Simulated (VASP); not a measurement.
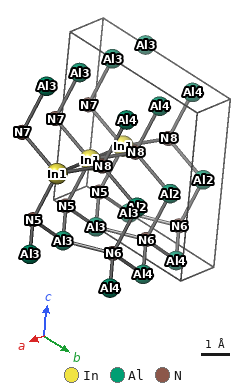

Crystalline Al3InN4 (a generated structure, set up in Cm), before the relaxation. The picture is a ball-and-stick view of the cell of the calculation, repeated 3 × 1 × 1 with one cell outlined, seen slightly off an axis.

The run lets cell and atoms move.

Computed with Kohn-Sham DFT of a periodic cell, PBEsol, VASP PAW PBE potentials, recommended in VASP 6.6.1.

Input
```
SYSTEM = Al3InN4
ALGO = Normal ; EDIFF = 1E-7
EDIFFG = -0.01 ; ENCUT = 200
GGA = PS ; IBRION = 2
ISIF = 3 ; ISMEAR = 0
KPAR = 2 ; LASPH = .True.
LCHARG = .False. ; LREAL = .False.
LWAVE = .False. ; NELM = 80
NSW = 60 ; PREC = Accurate
SIGMA = 0.02
```

Launched with:
```bash
cat potpaw_PBE.64/In_d/POTCAR potpaw_PBE.64/Al/POTCAR potpaw_PBE.64/N/POTCAR > POTCAR
mpirun -np 2 vasp_std > vasp.out
```

The structure:
```
In Al N
1.0
    -3.23611    0.00000    0.00000
     0.00000    5.60511    0.00000
     1.61806   -2.80255   -5.18938
In Al N
1 3 4
Direct
  0.75036 0.41702 0.50071
  0.25036 0.91702 0.50071
  0.00036 0.33369 0.00071
  0.50036 0.83369 0.00071
  0.55964 0.22631 0.11929
  0.05964 0.72631 0.11929
  0.80964 0.14298 0.61929
  0.30964 0.64298 0.61929
```

Question: Predict the outcome.

Answer: After 35 geometry steps the energy has fallen by 734 meV per atom. The largest force component goes from 4.2 to 0.0084 eV/Å. Pressure: −66.79 GPa at the start and 0.03 GPa at the end. The largest move relative to the cell is that of N8, 0.28 Å roughly along [1 2 2]. Largest moves by element: N 0.28 Å, Al 0.18 Å, In 0.16 Å. Cell: a 3.236 → 3.007 Å (−7.1 %), b 5.605 → 5.174 Å (−7.7 %), c 6.116 → 5.629 Å (−8.0 %), α 117.3° → 115.8°, β 105.3° → 105.5°. Volume −20.0 %. Among the contacts that change: In1–In1 3.236 → 3.007 Å, Al4–N8 1.979 → 1.762 Å, Al2–N8 1.967 → 1.760 Å, Al2–N7 1.967 → 1.769 Å. Bond angles that change, for instance: N5–Al4–N8 108.2° → 91.5°, N5–In1–N8 108.2° → 120.7°, N6–Al3–N7 108.2° → 120.3°. The space group stays Cm (No. 8). At step 1 the optimiser overshot: the energy rose above the start, and later steps came back. The volume changes by over a tenth within one run on a fixed set of plane waves, so the end point should be relaxed again from the new cell.

After the run, drawn alike:

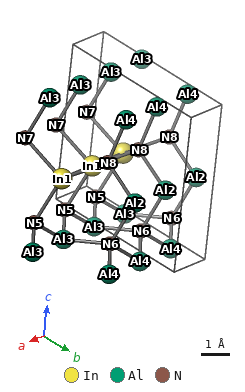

The PBEsol cell relaxation behind this (8 atoms in its input) took 24 min on 2 MPI ranks of Intel Xeon Platinum 8259CL (Skylake/Cascade Lake). The host was shared with other jobs.

A closer look at the VASP input:

A setting needs another look in the VASP run above. ENCUT = 200 eV lies below the default cutoff (ENMAX) of the N potential. An incomplete basis shows most in the stress, where it acts as a false pressure (Pulay stress), and so also in a relaxed cell. The usual choice for stresses is about 1.3 times the largest ENMAX.

So the calculation was run again with this line in the INCAR, and nothing else changed:

```
ENCUT = 520
```

|  | first run | second run |
| --- | --- | --- |
| relaxed volume per atom (Å³) | 9.41 | 11.63 |
| relaxed length of the first cell vector (Å) | 3.007 | 3.206 |
| relaxed length of the second cell vector (Å) | 5.174 | 5.574 |
| relaxed length of the third cell vector (Å) | 5.629 | 6.103 |
| gap on the k mesh (eV) | 2.83 | 2.21 |

With the change the relaxed volume per atom grows by 2.22 Å³ (24 %) and the gap falls by 0.62 eV. As far as this setting goes, the second run's values are the better ones. The other settings and the input cell are as before, and weren't tested. The table's cell vectors are those of the input file, which needn't be the axes named or drawn above.

Both runs used VASP 6.6.1, the later one in a build with local bug fixes that don't change this comparison. The second took 66 min on one core of an Intel Xeon 6975P-C, on a shared host.
